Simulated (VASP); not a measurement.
## Geometry relaxation, with input and output: BN (part 2 of 2)

The same run, continued: BN (2 atoms in the cell); Kohn-Sham DFT of a periodic cell, PBE, VASP PAW PBE potentials, recommended, no spin polarisation (VASP 6.6.1); cutoff 250 eV, 14×14×14 k-mesh, Gaussian smearing of 0.02 eV. The structure derives from an entry of the Crystallography Open Database.

Geometry of the input (Å; fractional positions):
```
-0.0000  1.7367  1.7367
1.7367  -0.0000  1.7367
1.7367  1.7367  0.0000
B  0.0000  0.0000  0.0000
N  0.2500  0.2500  0.2500
```

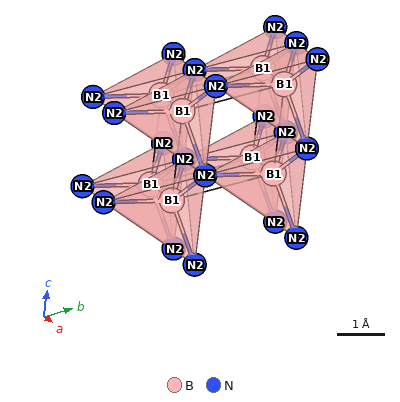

**Figure 1.** The geometry at step 2, counting from 0 (polyhedral view of the cell of the calculation, seen slightly off an axis; polyhedra are completed across the faces of the cell; atoms are numbered from 1 in the order of the input).

Parts of OUTCAR, continued:
```
  energy without entropy =      -17.16301738  energy(sigma->0) =      -17.16301738

------------------------ aborting loop because EDIFF is reached ----------------------------------------

  FORCE on cell =-STRESS in cart. coord.  units (eV):
  Direction    XX          YY          ZZ          XY          YZ          ZX
  --------------------------------------------------------------------------------------
  -------------------------------------------------------------------------------------
  Total       -1.4661659     -1.4661659     -1.4661659      0.0000000      0.0000000      0.0000000
  in kB     -224.2248179   -224.2248179   -224.2248179      0.0000000      0.0000000      0.0000000
  external PRESSURE =    -224.2248179 kB  Pullay stress =       0.0000000 kB

 VOLUME and BASIS-vectors are now :
 -----------------------------------------------------------------------------
  energy-cutoff  :      250.00
  volume of cell :       10.48
      direct lattice vectors                 reciprocal lattice vectors
     0.000000000  1.736707479  1.736707479    -0.287901104  0.287901104  0.287901104
     1.736707479  0.000000000  1.736707479     0.287901104 -0.287901104  0.287901104
     1.736707479  1.736707479  0.000000000     0.287901104  0.287901104 -0.287901104

 POSITION                                       TOTAL-FORCE (eV/Angst)
 -----------------------------------------------------------------------------------
      0.00000      0.00000      0.00000         0.000000      0.000000      0.000000
      0.86835      0.86835      0.86835        -0.000000     -0.000000     -0.000000
 -----------------------------------------------------------------------------------
    total drift:                               -0.000001     -0.000001      0.000001

  FREE ENERGIE OF THE ION-ELECTRON SYSTEM (eV)
  ---------------------------------------------------
  free  energy   TOTEN  =       -17.1630173753 eV

  energy  without entropy=      -17.1630173753  energy(sigma->0) =      -17.16301738

--------------------------------------- Ionic step        2  -------------------------------------------

 number of electron       8.0000003 magnetization

 E-fermi :  10.6254     XC(G=0): -13.9993

 val. band max:       10.4698170618   @ k =  -0.0714   0.0714   0.0000
 cond. band min:      15.1339341248   @ k =   0.5000   0.5000   0.0000
 fundamental gap:      4.6641170631
 Fermi energy:        10.6254063714

 k-point     1 :       0.0000    0.0000    0.0000
  band No.  band energies     occupation
      1     -12.6715      2.00000
      2      10.4397      2.00000
      3      10.4397      2.00000
      4      10.4397      2.00000
      5      20.4920      0.00000
      6      20.4920      0.00000
      7      20.4920      0.00000
      8      24.5902      0.00000

 k-point     2 :       0.0714    0.0000    0.0000
  band No.  band energies     occupation
      1     -12.5228      2.00000
      2       9.7978      2.00000
      3      10.4575      2.00000
      4      10.4575      2.00000
      5      20.7692      0.00000
      6      20.7692      0.00000
      7      20.8742      0.00000
      8      24.9809      0.00000

 k-point     3 :       0.1429    0.0000    0.0000
  band No.  band energies     occupation
      1     -12.0802      2.00000
      2       7.8642      2.00000
      3      10.0200      2.00000
      4      10.0200      2.00000
      5      21.4640      0.00000
      6      21.4640      0.00000
      7      21.6539      0.00000
      8      26.0594      0.00000

 k-point     4 :       0.2143    0.0000    0.0000
  band No.  band energies     occupation
      1     -11.3598      2.00000
      2       5.3661      2.00000
      3       9.4486      2.00000
      4       9.4486      2.00000
      5      22.1507      0.00000
      6      22.1507      0.00000
      7      22.2914      0.00000
      8      27.1496      0.00000

 k-point     5 :       0.2857    0.0000    0.0000
  band No.  band energies     occupation
      1     -10.3806      2.00000
      2       2.7494      2.00000
      3       8.9124      2.00000
      4       8.9124      2.00000
      5      22.5669      0.00000
      6      22.5669      0.00000
      7      22.8588      0.00000
      8      27.8022      0.00000

 [... the levels of 18 k-points are left out ...]

 k-point    24 :       0.2857    0.1429    0.0000
  band No.  band energies     occupation
      1     -10.5529      2.00000
      2       4.6334      2.00000
      3       7.6500      2.00000
      4       8.4844      2.00000
      5      20.0418      0.00000
      6      24.7288      0.00000
      7      25.0095      0.00000
      8      26.0282      0.00000

 [... further k-points ...]

------------------------ aborting loop because EDIFF is reached ----------------------------------------

  FORCE on cell =-STRESS in cart. coord.  units (eV):
  Direction    XX          YY          ZZ          XY          YZ          ZX
  --------------------------------------------------------------------------------------
  -------------------------------------------------------------------------------------
  Total        3.6559799      3.6559799      3.6559799      0.0000000     -0.0000000      0.0000000
  in kB      622.8973643    622.8973643    622.8973643      0.0000000     -0.0000000      0.0000000
  external PRESSURE =     622.8973643 kB  Pullay stress =       0.0000000 kB

 VOLUME and BASIS-vectors are now :
 -----------------------------------------------------------------------------
  energy-cutoff  :      250.00
  volume of cell :        9.40
      direct lattice vectors                 reciprocal lattice vectors
    -0.000000000  1.675287313  1.675287313    -0.298456268  0.298456268  0.298456268
     1.675287313  0.000000000  1.675287313     0.298456268 -0.298456268  0.298456268
     1.675287313  1.675287313 -0.000000000     0.298456268  0.298456268 -0.298456268

 POSITION                                       TOTAL-FORCE (eV/Angst)
 -----------------------------------------------------------------------------------
      0.00000      0.00000      0.00000        -0.000000     -0.000000     -0.000000
      0.83764      0.83764      0.83764         0.000000      0.000000      0.000000
 -----------------------------------------------------------------------------------
    total drift:                                0.000000      0.000000     -0.000001

  FREE ENERGIE OF THE ION-ELECTRON SYSTEM (eV)
  ---------------------------------------------------
  free  energy   TOTEN  =       -17.0493681435 eV

  energy  without entropy=      -17.0493681435  energy(sigma->0) =      -17.04936814

--------------------------------------- Ionic step        3  -------------------------------------------

 number of electron       8.0000001 magnetization

------------------------ aborting loop because EDIFF is reached ----------------------------------------

  FORCE on cell =-STRESS in cart. coord.  units (eV):
  Direction    XX          YY          ZZ          XY          YZ          ZX
  --------------------------------------------------------------------------------------
  -------------------------------------------------------------------------------------
  Total       -0.0400464     -0.0400464     -0.0400464      0.0000000     -0.0000000      0.0000000
  in kB       -6.3181153     -6.3181153     -6.3181153      0.0000000     -0.0000000      0.0000000
  external PRESSURE =      -6.3181153 kB  Pullay stress =       0.0000000 kB

 VOLUME and BASIS-vectors are now :
 -----------------------------------------------------------------------------
  energy-cutoff  :      250.00
  volume of cell :       10.16
      direct lattice vectors                 reciprocal lattice vectors
    -0.000000000  1.718773575  1.718773575    -0.290905101  0.290905101  0.290905101
     1.718773575  0.000000000  1.718773575     0.290905101 -0.290905101  0.290905101
     1.718773575  1.718773575 -0.000000000     0.290905101  0.290905101 -0.290905101

 POSITION                                       TOTAL-FORCE (eV/Angst)
 -----------------------------------------------------------------------------------
      0.00000      0.00000      0.00000        -0.000000     -0.000000     -0.000000
      0.85939      0.85939      0.85939         0.000000      0.000000      0.000000
 -----------------------------------------------------------------------------------
    total drift:                               -0.000001     -0.000001      0.000001

  FREE ENERGIE OF THE ION-ELECTRON SYSTEM (eV)
  ---------------------------------------------------
  free  energy   TOTEN  =       -17.1866331254 eV

  energy  without entropy=      -17.1866331254  energy(sigma->0) =      -17.18663313

--------------------------------------- Ionic step        4  -------------------------------------------

 number of electron       8.0000002 magnetization

 Free energy of the ion-electron system (eV)
  ---------------------------------------------------
  ext. energy  EPLUGINS =         0.00000000
  ---------------------------------------------------
  free energy    TOTEN  =       -17.18665186 eV

  energy without entropy =      -17.18665186  energy(sigma->0) =      -17.18665186

 E-fermi :   9.5455     XC(G=0): -13.6068

 val. band max:        9.4094029209   @ k =  -0.0714   0.0714   0.0000
 cond. band min:      13.9777904234   @ k =   0.5000   0.5000   0.0000
 fundamental gap:      4.5683875025
 Fermi energy:         9.5455480142

 k-point     1 :       0.0000    0.0000    0.0000
  band No.  band energies     occupation
      1     -12.7946      2.00000
      2       9.3357      2.00000
      3       9.3357      2.00000
      4       9.3357      2.00000
      5      19.0627      0.00000
      6      19.0627      0.00000
      7      19.0627      0.00000
      8      22.0681      0.00000

 k-point     2 :       0.0714    0.0000    0.0000
  band No.  band energies     occupation
      1     -12.6534      2.00000
      2       8.7723      2.00000
      3       9.4041      2.00000
      4       9.4041      2.00000
      5      19.3205      0.00000
      6      19.3205      0.00000
      7      19.3730      0.00000
      8      22.4954      0.00000

 k-point     3 :       0.1429    0.0000    0.0000
  band No.  band energies     occupation
      1     -12.2347      2.00000
      2       6.9536      2.00000
      3       9.0029      2.00000
      4       9.0029      2.00000
      5      19.9743      0.00000
      6      19.9743      0.00000
      7      19.9793      0.00000
      8      23.6957      0.00000

 k-point     4 :       0.2143    0.0000    0.0000
  band No.  band energies     occupation
      1     -11.5561      2.00000
      2       4.5794      2.00000
      3       8.4673      2.00000
      4       8.4673      2.00000
      5      20.4355      0.00000
      6      20.6216      0.00000
      7      20.6216      0.00000
      8      24.9154      0.00000

 k-point     5 :       0.2857    0.0000    0.0000
  band No.  band energies     occupation
      1     -10.6386      2.00000
      2       2.0877      2.00000
      3       7.9628      2.00000
      4       7.9628      2.00000
      5      20.8522      0.00000
      6      21.0335      0.00000
      7      21.0335      0.00000
      8      25.7204      0.00000

 [... the levels of 18 k-points are left out ...]

 k-point    24 :       0.2857    0.1429    0.0000
  band No.  band energies     occupation
      1     -10.7973      2.00000
      2       3.8707      2.00000
      3       6.8197      2.00000
      4       7.5350      2.00000
      5      18.5624      0.00000
      6      22.9261      0.00000
      7      23.3157      0.00000
      8      24.0966      0.00000

 [... further k-points ...]

------------------------ aborting loop because EDIFF is reached ----------------------------------------

  FORCE on cell =-STRESS in cart. coord.  units (eV):
  Direction    XX          YY          ZZ          XY          YZ          ZX
  --------------------------------------------------------------------------------------
  -------------------------------------------------------------------------------------
  Total       -0.0039669     -0.0039669     -0.0039669     -0.0000000      0.0000000      0.0000000
  in kB       -0.6263712     -0.6263712     -0.6263712     -0.0000000      0.0000000      0.0000000
  external PRESSURE =      -0.6263712 kB  Pullay stress =       0.0000000 kB

 VOLUME and BASIS-vectors are now :
 -----------------------------------------------------------------------------
  energy-cutoff  :      250.00
  volume of cell :       10.15
      direct lattice vectors                 reciprocal lattice vectors
    -0.000000000  1.718302402  1.718302402    -0.290984869  0.290984869  0.290984869
     1.718302402  0.000000000  1.718302402     0.290984869 -0.290984869  0.290984869
     1.718302402  1.718302402 -0.000000000     0.290984869  0.290984869 -0.290984869

 POSITION                                       TOTAL-FORCE (eV/Angst)
 -----------------------------------------------------------------------------------
      0.00000      0.00000      0.00000         0.000000      0.000000      0.000000
      0.85915      0.85915      0.85915        -0.000000     -0.000000     -0.000000
 -----------------------------------------------------------------------------------
    total drift:                               -0.000001     -0.000001      0.000001

  FREE ENERGIE OF THE ION-ELECTRON SYSTEM (eV)
  ---------------------------------------------------
  free  energy   TOTEN  =       -17.1866518566 eV

  energy  without entropy=      -17.1866518566  energy(sigma->0) =      -17.18665186

 reached required accuracy - stopping structural energy minimisation
```

CONTCAR:
```
BN
   1.00000000000000
    -0.0000000000000000    1.7183024023430813    1.7183024023430813
     1.7183024023430813    0.0000000000000000    1.7183024023430813
     1.7183024023430813    1.7183024023430813   -0.0000000000000000
  B               N
     1     1
Direct
     0.0000000000000000    0.0000000000000000    0.0000000000000000
     0.2500000000000000    0.2500000000000000    0.2500000000000000

  0.00000000E+00  0.00000000E+00  0.00000000E+00
  0.00000000E+00  0.00000000E+00  0.00000000E+00
```

Trajectory as extended XYZ (Å, eV, eV/Å), 4 frames, from step=0 to step=3:
```
2
Lattice="0.0000 1.7367 1.7367 1.7367 0.0000 1.7367 1.7367 1.7367 0.0000" Properties=species:S:1:pos:R:3:forces:R:3 step=0 energy=-17.16302
B     0.0000    0.0000    0.0000    0.0000   0.0000   0.0000
N     0.8684    0.8684    0.8684    0.0000   0.0000   0.0000
2
Lattice="-0.0000 1.6753 1.6753 1.6753 0.0000 1.6753 1.6753 1.6753 -0.0000" Properties=species:S:1:pos:R:3:forces:R:3 step=1 energy=-17.04937
B     0.0000    0.0000    0.0000    0.0000   0.0000   0.0000
N     0.8376    0.8376    0.8376    0.0000   0.0000   0.0000
2
Lattice="-0.0000 1.7188 1.7188 1.7188 0.0000 1.7188 1.7188 1.7188 -0.0000" Properties=species:S:1:pos:R:3:forces:R:3 step=2 energy=-17.18663
B     0.0000    0.0000    0.0000    0.0000   0.0000   0.0000
N     0.8594    0.8594    0.8594    0.0000   0.0000   0.0000
2
Lattice="-0.0000 1.7183 1.7183 1.7183 0.0000 1.7183 1.7183 1.7183 -0.0000" Properties=species:S:1:pos:R:3:forces:R:3 step=3 energy=-17.18665
B     0.0000    0.0000    0.0000    0.0000   0.0000   0.0000
N     0.8592    0.8592    0.8592    0.0000   0.0000   0.0000
```

Results in brief:

```json
{"quantity": "outcome", "value": "converged"}
{"quantity": "space group (tolerance 0.01 Å)", "value": "F-43m (216)"}
{"quantity": "electrons treated", "value": "8"}
{"quantity": "free energy", "value": "−17.1867 eV"}
{"quantity": "Fermi energy", "value": "9.546 eV"}
{"quantity": "gap on the k-point mesh", "value": "4.57 eV"}
{"quantity": "pressure", "value": "−0.06 GPa"}
{"quantity": "final volume", "value": "10.15 Å³"}
{"quantity": "largest force (length of the vector) at the end", "value": "under 0.001 eV/Å"}
{"quantity": "final cell", "value": "a = 2.430 Å, b = 2.430 Å, c = 2.430 Å, α = 60.00°, β = 60.00°, γ = 60.00°"}
{"quantity": "wall time", "value": "4 s"}
{"quantity": "peak memory", "value": "0.11 GiB"}
```

Hardware used: one MPI rank of Intel Xeon 6975P-C (Granite Rapids). The host was shared with other jobs.

Follow-up:

A setting needs another look in the VASP run above. ENCUT = 250 eV lies below the default cutoff (ENMAX) of the N potential. An incomplete basis shows most in the stress, where it acts as a false pressure (Pulay stress), and so also in a relaxed cell. The usual choice for stresses is about 1.3 times the largest ENMAX.

The run was repeated with this line in the INCAR, and nothing else changed:

```
ENCUT = 520
```

|  | first run | second run |
| --- | --- | --- |
| relaxed volume per atom (Å³) | 5.07 | 5.95 |
| relaxed length of the first cell vector (Å) | 2.430 | 2.563 |
| gap on the k mesh (eV) | 4.57 | 4.45 |

With the change the relaxed volume per atom grows by 0.88 Å³ (17 %) and the gap falls by 0.12 eV. As far as this setting goes, the second run's values are the better ones. But the second run ends far from its input cell, whose plane waves it kept, so it should be relaxed again from there. The other settings and the input cell are as before, and weren't tested.

Both runs used VASP 6.6.1, the later one in a build with local bug fixes that don't change this comparison. The second took 17 s on one core of an Intel Xeon 6975P-C, on a shared host.

Launch command:

```sh
cat potpaw_PBE.64/B/POTCAR potpaw_PBE.64/N/POTCAR > POTCAR
mpirun -np 1 vasp_std > vasp.out
```
